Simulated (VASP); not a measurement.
Geometry relaxation of Al3InN4 (part 2 of 4)

The same run, continued: Al3InN4 (P1, 8 atoms in the cell); Kohn-Sham DFT of a periodic cell, PBE, VASP PAW PBE potentials, recommended, no spin polarisation (VASP 6.6.1); cutoff 520 eV, 5×5×5 k-mesh, Gaussian smearing of 0.05 eV. The structure was built on a prototype by a generator; it need not be a known phase.

Geometry of the input (Å; fractional positions):
```
-2.3985  2.2532  4.6192
2.3122  -2.3229  4.6108
2.3691  2.2936  -4.6544
Al 0.4589  0.5703  0.9946
Al 0.2554  0.7064  0.4205
Al 0.6676  0.1783  0.3939
In 0.0709  0.0066  0.0892
N  0.0752  0.1007  0.4971
N  0.5963  0.6188  0.4746
N  0.3317  0.8897  0.9733
N  0.8507  0.4148  0.9661
```

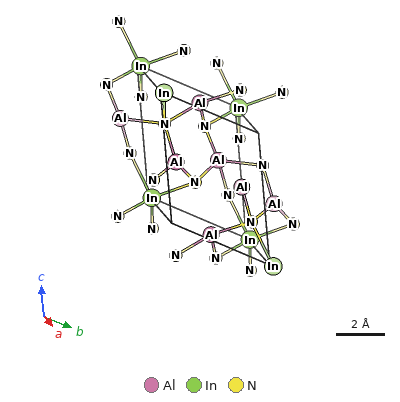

The input geometry (ball-and-stick view of the cell of the calculation, set on other vectors, seen slightly off an axis; neighbours outside the cell are drawn fainter). An atom can appear more than once, as a periodic image.

**OSZICAR, continued**
```
RMM:  10    -0.548969239799E+02   -0.45998E-05   -0.34019E-05  2332   0.452E-02
   8 F= -.54896924E+02 E0= -.54896924E+02  d E =-.140228E+00
       N       E                     dE             d eps       ncg     rms          rms(c)
DAV:   1    -0.548978804917E+02   -0.96111E-03   -0.14724E-01  4518   0.375E+00    0.179E-01
RMM:   2    -0.548974036895E+02    0.47680E-03   -0.35878E-03  3299   0.567E-01    0.668E-02
RMM:   3    -0.548973954128E+02    0.82767E-05   -0.13714E-03  4240   0.278E-01    0.363E-02
RMM:   4    -0.548973952160E+02    0.19678E-06   -0.20153E-04  3639   0.129E-01    0.326E-02
RMM:   5    -0.548973886007E+02    0.66153E-05   -0.65643E-05  2940   0.708E-02
   9 F= -.54897389E+02 E0= -.54897389E+02  d E =-.140692E+00
       N       E                     dE             d eps       ncg     rms          rms(c)
DAV:   1    -0.549321258142E+02   -0.34731E-01   -0.15919E+01  3364   0.297E+01    0.162E+00
RMM:   2    -0.549433617668E+02   -0.11236E-01   -0.39746E-01  3356   0.487E+00    0.595E-01
RMM:   3    -0.549473003441E+02   -0.39386E-02   -0.11726E-01  4845   0.269E+00    0.398E-01
RMM:   4    -0.549474239835E+02   -0.12364E-03   -0.93381E-03  3469   0.773E-01    0.237E-01
RMM:   5    -0.549473593615E+02    0.64622E-04   -0.30923E-03  4103   0.419E-01    0.121E-01
RMM:   6    -0.549474060110E+02   -0.46649E-04   -0.11392E-03  4258   0.219E-01    0.106E-01
RMM:   7    -0.549473778721E+02    0.28139E-04   -0.18858E-04  4002   0.124E-01    0.522E-02
RMM:   8    -0.549473808806E+02   -0.30085E-05   -0.13356E-04  3162   0.681E-02    0.215E-02
RMM:   9    -0.549473782742E+02    0.26065E-05   -0.23568E-05  2185   0.462E-02
  10 F= -.54947378E+02 E0= -.54947378E+02  d E =-.499897E-01
       N       E                     dE             d eps       ncg     rms          rms(c)
DAV:   1    -0.549493898054E+02   -0.20089E-02   -0.19874E+00  3620   0.108E+01    0.544E-01
RMM:   2    -0.549507277452E+02   -0.13379E-02   -0.48724E-02  3340   0.170E+00    0.200E-01
RMM:   3    -0.549511873497E+02   -0.45960E-03   -0.13609E-02  4574   0.884E-01    0.132E-01
RMM:   4    -0.549512243188E+02   -0.36969E-04   -0.12708E-03  3964   0.302E-01    0.101E-01
RMM:   5    -0.549512243150E+02    0.37562E-08   -0.31925E-04  4058   0.127E-01    0.540E-02
RMM:   6    -0.549512270049E+02   -0.26899E-05   -0.10852E-04  3480   0.797E-02    0.229E-02
RMM:   7    -0.549512254477E+02    0.15572E-05   -0.18686E-05  1967   0.406E-02
  11 F= -.54951225E+02 E0= -.54951225E+02  d E =-.538368E-01
       N       E                     dE             d eps       ncg     rms          rms(c)
DAV:   1    -0.549577817245E+02   -0.65547E-02   -0.34550E+00  3828   0.138E+01    0.600E-01
RMM:   2    -0.549610815111E+02   -0.32998E-02   -0.73101E-02  3367   0.210E+00    0.251E-01
RMM:   3    -0.549615375778E+02   -0.45607E-03   -0.19194E-02  4420   0.109E+00    0.141E-01
RMM:   4    -0.549616008526E+02   -0.63275E-04   -0.16039E-03  4099   0.344E-01    0.987E-02
RMM:   5    -0.549616036419E+02   -0.27893E-05   -0.50029E-04  4075   0.159E-01    0.374E-02
RMM:   6    -0.549616047909E+02   -0.11490E-05   -0.12981E-04  3777   0.833E-02    0.213E-02
RMM:   7    -0.549616040438E+02    0.74710E-06   -0.17941E-05  1998   0.419E-02
  12 F= -.54961604E+02 E0= -.54961604E+02  d E =-.103786E-01
       N       E                     dE             d eps       ncg     rms          rms(c)
DAV:   1    -0.549616132050E+02   -0.84141E-05   -0.26272E-03  3938   0.359E-01    0.173E-02
RMM:   2    -0.549616159445E+02   -0.27395E-05   -0.61837E-05  2532   0.622E-02
  13 F= -.54961616E+02 E0= -.54961616E+02  d E =-.103905E-01
       N       E                     dE             d eps       ncg     rms          rms(c)
DAV:   1    -0.549626954350E+02   -0.10822E-02   -0.30398E-01  3312   0.374E+00    0.180E-01
RMM:   2    -0.549629214395E+02   -0.22600E-03   -0.62374E-03  3982   0.678E-01    0.815E-02
RMM:   3    -0.549628412270E+02    0.80212E-04   -0.15322E-03  3836   0.343E-01    0.312E-02
RMM:   4    -0.549628558560E+02   -0.14629E-04   -0.36879E-04  4083   0.149E-01    0.258E-02
RMM:   5    -0.549628580326E+02   -0.21766E-05   -0.53792E-05  2598   0.687E-02
  14 F= -.54962858E+02 E0= -.54962858E+02  d E =-.124209E-02
       N       E                     dE             d eps       ncg     rms          rms(c)
DAV:   1    -0.549628619635E+02   -0.61075E-05   -0.87591E-04  4180   0.207E-01    0.155E-02
RMM:   2    -0.549628626676E+02   -0.70406E-06   -0.17283E-05  1918   0.330E-02
  15 F= -.54962863E+02 E0= -.54962863E+02  d E =-.124672E-02
       N       E                     dE             d eps       ncg     rms          rms(c)
DAV:   1    -0.549632693217E+02   -0.40736E-03   -0.91294E-02  4072   0.263E+00    0.129E-01
RMM:   2    -0.549630779193E+02    0.19140E-03   -0.18544E-03  3322   0.403E-01    0.539E-02
RMM:   3    -0.549630647703E+02    0.13149E-04   -0.68756E-04  4150   0.203E-01    0.193E-02
RMM:   4    -0.549630664965E+02   -0.17262E-05   -0.11464E-04  3240   0.989E-02    0.158E-02
RMM:   5    -0.549630661926E+02    0.30392E-06   -0.26920E-05  2112   0.496E-02
  16 F= -.54963066E+02 E0= -.54963066E+02  d E =-.203525E-03
```

**Parts of OUTCAR**
```
PREC = Normal
   ENCUT = 520
   EDIFF = 1E-5
   ISMEAR = 0
   LREAL = Auto
   LASPH = T
   NELM = 80
   ISIF = 3
   GGA = PE
   IBRION = 2
   NSW = 110
   EDIFFG = -0.03
   ISYM = 0

 ion  position               nearest neighbor table
   1  0.459  0.570  0.995-   7 1.77   6 2.10   8 2.18   5 2.30   3 2.66   4 2.74   2 2.93   4 3.01
                             2 3.20   4 3.59
   2  0.255  0.706  0.420-   6 1.69   8 1.86   5 2.01   7 2.31   4 2.82   1 2.93   3 3.12   1 3.20
                             3 3.20   4 3.24   3 3.34   4 3.38
   3  0.668  0.178  0.394-   7 1.64   5 1.93   8 2.01   6 2.16   1 2.66   4 2.71   2 3.12   2 3.20
                             4 3.30   2 3.34   4 3.61   4 3.63
   4  0.071  0.007  0.089-   7 1.78   5 2.00   6 2.28   8 2.54   3 2.71   1 2.74   2 2.82   1 3.01
                             2 3.24   3 3.30   2 3.38   1 3.59   3 3.61   3 3.63
   5  0.075  0.101  0.497-   3 1.93   4 2.00   2 2.01   1 2.30
   6  0.596  0.619  0.475-   2 1.69   1 2.10   3 2.16   4 2.28
   7  0.332  0.890  0.973-   3 1.64   1 1.77   4 1.78   2 2.31
   8  0.851  0.415  0.966-   2 1.86   3 2.01   1 2.18   4 2.54

IMPORTANT INFORMATION: All symmetrisations will be switched off!
NOSYMM: (Re-)initialisation of all symmetry stuff for point group C_1.

----------------------------------------------------------------------------------------

                                     Primitive cell

  volume of cell :      98.2107

  direct lattice vectors                    reciprocal lattice vectors
    -2.398496450  2.253155130  4.619165480     0.002409842  0.220807335  0.110034338
     2.312213520 -2.322937460  4.610829410     0.214655740  0.002242288  0.110365998
     2.369127440  2.293568450 -4.654419420     0.215037015  0.221356164  0.003683726

  length of vectors
     5.671523869  5.657041422  5.704107397     0.246716927  0.241376818  0.308630910

  position of ions in fractional coordinates (direct lattice)
     0.458850040  0.570250760  0.994627980
     0.255354900  0.706447570  0.420493700
     0.667602570  0.178253810  0.393914050
     0.070942870  0.006644940  0.089228660
     0.075176740  0.100664570  0.497081070
     0.596310450  0.618834790  0.474619940
     0.331651020  0.889672960  0.973312820
     0.850661920  0.414776110  0.966119520

  ion indices of the primitive-cell ions
   primitive index   ion index
                 1           1
                 2           2
                 3           3
                 4           4
                 5           5
                 6           6
                 7           7
                 8           8

----------------------------------------------------------------------------------------

 KPOINTS: regular mesh

Automatic generation of k-mesh.
 Grid dimensions read from file:
 generate k-points for:    5    5    5

 Generating k-lattice:

  Cartesian coordinates                     Fractional coordinates (reciprocal lattice)
     0.000481968  0.044161467  0.022006868     0.200000000  0.000000000  0.000000000
     0.042931148  0.000448458  0.022073200     0.000000000  0.200000000 -0.000000000
     0.043007403  0.044271233  0.000736745     0.000000000 -0.000000000  0.200000000

  Length of vectors
     0.049343385  0.048275364  0.061726182

  Shift w.r.t. Gamma in fractional coordinates (k-lattice)
     0.000000000  0.000000000  0.000000000

 Subroutine IBZKPT returns following result:
 ===========================================

 Found     63 irreducible k-points:

 Following reciprocal coordinates:
            Coordinates               Weight
  0.000000  0.000000  0.000000      1.000000
  0.200000  0.000000 -0.000000      2.000000
  0.400000 -0.000000  0.000000      2.000000
 -0.000000  0.200000 -0.000000      2.000000
  0.200000  0.200000 -0.000000      2.000000
  0.400000  0.200000 -0.000000      2.000000
 -0.400000  0.200000  0.000000      2.000000
 -0.200000  0.200000  0.000000      2.000000
  0.000000  0.400000 -0.000000      2.000000
  0.200000  0.400000  0.000000      2.000000
  0.400000  0.400000  0.000000      2.000000
 -0.400000  0.400000 -0.000000      2.000000
 -0.200000  0.400000 -0.000000      2.000000
  0.000000  0.000000  0.200000      2.000000
  0.200000  0.000000  0.200000      2.000000
  0.400000  0.000000  0.200000      2.000000
 -0.400000 -0.000000  0.200000      2.000000
 -0.200000 -0.000000  0.200000      2.000000
 -0.000000  0.200000  0.200000      2.000000
  0.200000  0.200000  0.200000      2.000000
  0.400000  0.200000  0.200000      2.000000
 -0.400000  0.200000  0.200000      2.000000
 -0.200000  0.200000  0.200000      2.000000
 -0.000000  0.400000  0.200000      2.000000
 [... further k-points ...]
   k-points           NKPTS =     63   k-points in BZ     NKDIM =     63   number of bands    NBANDS=     26
   number of dos      NEDOS =    301   number of ions     NIONS =      8
   total plane-waves  NPLWV =  32768
   dimension x,y,z NGX =    32 NGY =   32 NGZ =   32
   dimension x,y,z NGXF=    64 NGYF=   64 NGZF=   64
   ions per type =               3   1   4
   NGX,Y,Z   is equivalent  to a cutoff of   9.38,  9.40,  9.33 a.u.
   NGXF,Y,Z  is equivalent  to a cutoff of  18.76, 18.81, 18.65 a.u.
 SYSTEM =  unknown system
   PREC   = normal    normal or accurate (medium, high low for compatibility)
   ISTART =      0    job   : 0-new  1-cont  2-samecut
   ICHARG =      2    charge: 1-file 2-atom 10-const
   ISPIN  =      1    spin polarized calculation?
   LNONCOLLINEAR =      F non collinear calculations
   LSORBIT =      F    spin-orbit coupling
   LASPH  =      T    aspherical Exc in radial PAW
   ENCUT  =  520.0 eV  38.22 Ry    6.18 a.u.  10.55 10.52 10.61*2*pi/ulx,y,z
   NELM   =     80;   NELMIN=  2; NELMDL= -5     # of ELM steps
   EDIFF  = 0.1E-04   stopping-criterion for ELM
   LREAL  =      T    real-space projection
   EDIFFG = -.3E-01   stopping-criterion for IOM
   NSW    =    110    number of steps for IOM
   IBRION =      2    ionic relax: 0-MD 1-quasi-New 2-CG
   NFREE  =      1    steps in history (QN), initial steepest desc. (CG)
   ISIF   =      3    stress and relaxation
   ISYM   =      0    0-nonsym 1-usesym 2-fastsym
   POTIM  = 0.5000    time-step for ionic-motion
   TEBEG  =    0.0;   TEEND  =   0.0 temperature during run
   PSTRESS=    0.0 pullay stress
   NELECT =      42.0000    total number of electrons
   NUPDOWN=      -1.0000    fix difference up-down
   EMIN   =  10.00;   EMAX   =-10.00  energy-range for DOS
   EFERMI =   0.00;   METHOD = LEGACY
   ISMEAR =     0;   SIGMA  =   0.05  broadening in eV -4-tet -1-fermi 0-gaus
   EFERMI_NEDOS =   21; number of points for ismear=-14 and -15
   IALGO  =     68    algorithm
   IMIX   =      4    mixing-type and parameters
     AMIX     =   0.40;   BMIX     =  1.00
     AMIX_MAG =   1.60;   BMIX_MAG =  1.00
  volume/ion in A,a.u.               =      12.28        82.84
  Fermi-wavevector in a.u.,A,eV,Ry     =   1.233403  2.330793 20.698303  1.521282
  Thomas-Fermi vector in A             =   2.368134
   LORBIT       =      0    0 simple, 1 ext, 2 COOP (PROOUT), +10 PAW based schemes
   GGA     = PE    functional components
   LHFCALC =     F    Hartree Fock is set to
   AEXX    =    0.0000 exact exchange contribution
   IVDW    =     0    specifies the selected vdW correction
   LEPSILON=     F    determine dielectric tensor
   LRPA    =     F    only Hartree local field effects (RPA)
 conjugate gradient relaxation of ions
 non-spin polarized calculation
 RMM-DIIS sequential band-by-band and
 Gauss-broadening in eV      SIGMA  =   0.05
  energy-cutoff  :      520.00
  volume of cell :       98.21
 maximum number of plane-waves:      2662
   NGX = 21   NGY = 21   NGZ = 21

--------------------------------------- Ionic step        1  -------------------------------------------

 number of electron      42.0000005 magnetization

 Free energy of the ion-electron system (eV)
  ---------------------------------------------------
  ext. energy  EPLUGINS =         0.00000000
  ---------------------------------------------------
  free energy    TOTEN  =       -48.76864194 eV

  energy without entropy =      -48.76864194  energy(sigma->0) =      -48.76864194

------------------------ aborting loop because EDIFF is reached ----------------------------------------

  FORCE on cell =-STRESS in cart. coord.  units (eV):
  Direction    XX          YY          ZZ          XY          YZ          ZX
  --------------------------------------------------------------------------------------
  -------------------------------------------------------------------------------------
  Total        8.3089488      3.7265534     10.8826772     -2.1518972      7.2345421     -5.1344886
  in kB      135.5494123     60.7937452    177.5363564    -35.1053307    118.0219011    -83.7623306
  external PRESSURE =     124.6265046 kB  Pullay stress =       0.0000000 kB

 VOLUME and BASIS-vectors are now :
 -----------------------------------------------------------------------------
  energy-cutoff  :      520.00
  volume of cell :       98.21
      direct lattice vectors                 reciprocal lattice vectors
    -2.398496450  2.253155130  4.619165480     0.002409842  0.220807335  0.110034338
     2.312213520 -2.322937460  4.610829410     0.214655740  0.002242288  0.110365998
     2.369127440  2.293568450 -4.654419420     0.215037015  0.221356164  0.003683726

 POSITION                                       TOTAL-FORCE (eV/Angst)
 -----------------------------------------------------------------------------------
      2.57439      1.99045      0.11942        -3.967590      3.939676     -2.680908
      2.01719     -0.10125      2.47968         3.794039     -3.064589     -3.226770
     -0.25585      1.99361      2.07222         5.142674      5.236978      5.943440
      0.05660      0.34906     -0.05697         4.986719     -7.198554     -4.672753
      1.23010      1.07564     -1.50222         1.314732      1.295029      0.842622
      1.12506      0.99464      3.39872        -2.853246      1.157460      2.322350
      3.56755      0.91297      1.10388        -8.101675     -0.152044      3.433129
      1.20760      3.16904      1.34508        -0.315651     -1.213957     -1.961109
 -----------------------------------------------------------------------------------
    total drift:                               -0.012870     -0.005304     -0.026522

  FREE ENERGIE OF THE ION-ELECTRON SYSTEM (eV)
  ---------------------------------------------------
  free  energy   TOTEN  =       -48.7686419379 eV

  energy  without entropy=      -48.7686419379  energy(sigma->0) =      -48.76864194

--------------------------------------- Ionic step        2  -------------------------------------------

 number of electron      42.0000022 magnetization

------------------------ aborting loop because EDIFF is reached ----------------------------------------
```

(Continued in part 3 of 4.)

Time and hardware: the PBE cell relaxation behind this (8 atoms in its input) took 18 min on 2 MPI ranks of Intel Xeon Platinum 8375C (Ice Lake). Launch command: `mpirun -np 2 vasp_std > vasp.out`. The host was shared, so the time is rough.

Checking the settings:

The output of the VASP run above holds a warning:

```
You have a (more or less) 'small supercell' and for smaller cells
it is recommended to use the reciprocal-space projection scheme!
The real-space optimization is not efficient for small cells and it
is also less accurate ...
Therefore, set LREAL=.FALSE. in the INCAR file.
```

LREAL = Auto evaluates the projectors on a real-space grid. That approximation is meant to save time in large cells, and LREAL = .FALSE. avoids its error.

So the calculation was run again with this line in the INCAR, and nothing else changed:

```
LREAL = .FALSE.
```

The warning no longer appears.

|  | first run | second run |
| --- | --- | --- |
| energy per atom, σ → 0 (eV) | -6.8704 | -6.8705 |

Here the values hardly move, which could only be known by checking.

Both runs used VASP 6.6.1, the later one in a build with local bug fixes. The second took 32 min on one core of an Intel Xeon Platinum 8375C, on a shared host.
